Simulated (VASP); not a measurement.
**Re: geometry relaxation (part 5 of 5)**

The same run, continued: Re (interface cell, 12 atoms in the cell); Kohn-Sham DFT of a periodic cell, LDA, VASP PAW LDA potentials, recommended, no spin polarisation (VASP 6.6.1); cutoff 520 eV, 19×19×3 k-mesh, methfessel-paxton of 0.1 eV. 

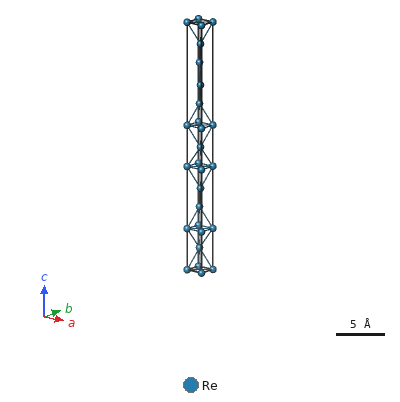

Fig. 1: The geometry at step 6, counting from 0 (ball-and-stick view of the cell of the calculation, seen slightly off an axis).

### Trajectory as extended XYZ, continued
```
12
Lattice="2.7416 0.0000 0.0000 -1.3708 2.3743 0.0000 0.0000 0.0000 26.5501" Properties=species:S:1:pos:R:3:forces:R:3 step=5 energy=-164.84903
Re   -1.3708    2.3743   26.5478    0.0000   0.0000  -0.0165
Re    0.0000    1.5829    2.2257    0.0000   0.0000  -0.0006
Re    0.0000    0.0000    4.4118    0.0000   0.0000   0.0006
Re    0.0000    1.5829    6.6398    0.0000   0.0000   0.0165
Re    1.3708    0.7914    8.8478    0.0000   0.0000  -0.0165
Re    0.0000    0.0000   11.0757    0.0000   0.0000  -0.0006
Re    1.3708    0.7914   13.2619    0.0000   0.0000   0.0006
Re    2.7416    0.0000   15.4898    0.0000   0.0000   0.0165
Re    0.0000    1.5829   17.6978    0.0000   0.0000  -0.0165
Re    1.3708    0.7914   19.9257    0.0000   0.0000  -0.0006
Re    0.0000    1.5829   22.1119    0.0000   0.0000   0.0006
Re    1.3708    0.7914   24.3398    0.0000   0.0000   0.0165
12
Lattice="2.7416 0.0000 0.0000 -1.3708 2.3743 0.0000 0.0000 0.0000 26.5503" Properties=species:S:1:pos:R:3:forces:R:3 step=6 energy=-164.84910
Re    0.0000    0.0000   26.5473    0.0000   0.0000  -0.0046
Re    0.0000    1.5829    2.2259    0.0000   0.0000  -0.0006
Re    0.0000    0.0000    4.4117    0.0000   0.0000   0.0006
Re    0.0000    1.5829    6.6406    0.0000   0.0000   0.0046
Re    1.3708    0.7914    8.8471    0.0000   0.0000  -0.0046
Re    0.0000    0.0000   11.0760    0.0000   0.0000  -0.0006
Re    1.3708    0.7914   13.2618    0.0000   0.0000   0.0006
Re    0.0000    0.0000   15.4907    0.0000   0.0000   0.0046
Re    0.0000    1.5829   17.6972    0.0000   0.0000  -0.0046
Re    1.3708    0.7914   19.9261    0.0000   0.0000  -0.0006
Re    0.0000    1.5829   22.1119    0.0000   0.0000   0.0006
Re    1.3708    0.7914   24.3408    0.0000   0.0000   0.0046
```

This output came from the following input.

### INCAR
```
  PREC = Accurate
  ENCUT = 520
  EDIFF = 1E-6
  ISMEAR = 1
  SIGMA = 0.1
  LREAL = F
  LASPH = T
  NELM = 120
  ALGO = Normal
  ISIF = 3
  LWAVE = F
  LCHARG = F
  IBRION = 2
  NSW = 90
  EDIFFG = -0.01
  LATTICE_CONSTRAINTS = .FALSE. .FALSE. .TRUE.
  KPAR = 4
```

### KPOINTS
```
regular mesh
0
Gamma
  19 19 3
```

### POSCAR
```
Re
1.0
    2.7416449600      0.0000000000      0.0000000000
   -1.3708224800      2.3743341700      0.0000000000
    0.0000000000      0.0000000000     26.5224349000
Re
12
Direct
    0.0000000000      0.0000000000      0.0000000000
    0.3333330000      0.6666670000      0.0833333300
    0.0000000000      0.0000000000      0.1666666700
    0.3333330000      0.6666670000      0.2500000000
    0.6666670000      0.3333330000      0.3333333300
    0.0000000000      0.0000000000      0.4166666700
    0.6666670000      0.3333330000      0.5000000000
    0.0000000000      0.0000000000      0.5833333300
    0.3333330000      0.6666670000      0.6666666700
    0.6666670000      0.3333330000      0.7500000000
    0.3333330000      0.6666670000      0.8333333300
    0.6666670000      0.3333330000      0.9166666700
```

Launch command:
```bash
cat potpaw_LDA.64/Re/POTCAR > POTCAR
mpirun -np 4 vasp_std > vasp.out
```

### Summary

```json
{"quantity": "outcome", "value": "converged"}
{"quantity": "electrons treated", "value": "84"}
{"quantity": "free energy", "value": "−164.8491 eV"}
{"quantity": "Fermi energy", "value": "8.260 eV"}
{"quantity": "gap on the k-point mesh", "value": "none (metallic)"}
{"quantity": "final volume", "value": "172.83 Å³"}
{"quantity": "largest force (length of the vector) at the end", "value": "0.005 eV/Å"}
{"quantity": "hardware", "value": "4 threads of Intel Xeon (Sapphire Rapids), 256 GiB of memory available, shared host"}
{"quantity": "wall time", "value": "57 min (CPU time 3.7 h)"}
{"quantity": "peak memory", "value": "0.72 GiB"}
```

### Remarks

Spin–orbit coupling is left out, which matters for Re.

A second look at the settings:

There is a warning in the output of the VASP run above:

```
Your highest band is occupied at some k-points! Unless you are
performing a calculation for an insulator or semiconductor, without
unoccupied bands, you have included TOO FEW BANDS!! Please increase
the parameter NBANDS in file INCAR to ensure that the highest band
is unoccupied at all k-points. It is always recommended to include
a few unoccupied bands to accelerate the convergence of
molecular-dynamics runs (even for insulators or semiconductors),
since the presence of unoccupied bands improves wavefunction
prediction and helps to suppress 'band-crossings'.
```

With 50 bands the highest one wasn't always empty. A run without an empty band can't tell whether further states should be occupied, and if they should, its results are off.

The run was repeated with this line in the INCAR, and nothing else changed:

```
NBANDS = 70
```

The warning no longer appears.

|  | first run | second run |
| --- | --- | --- |
| energy per atom, σ → 0 (eV) | -13.7374 | -13.7374 |
| relaxed volume per atom (Å³) | 14.40 | 14.40 |

Here the values hardly move, which could only be known by checking. Both runs hold part of the cell fixed (LATTICE_CONSTRAINTS).

Both runs used VASP 6.6.1, the later one in a build with local bug fixes. The second took 85 min on one core of an Intel Xeon 6975P-C, on a shared host.
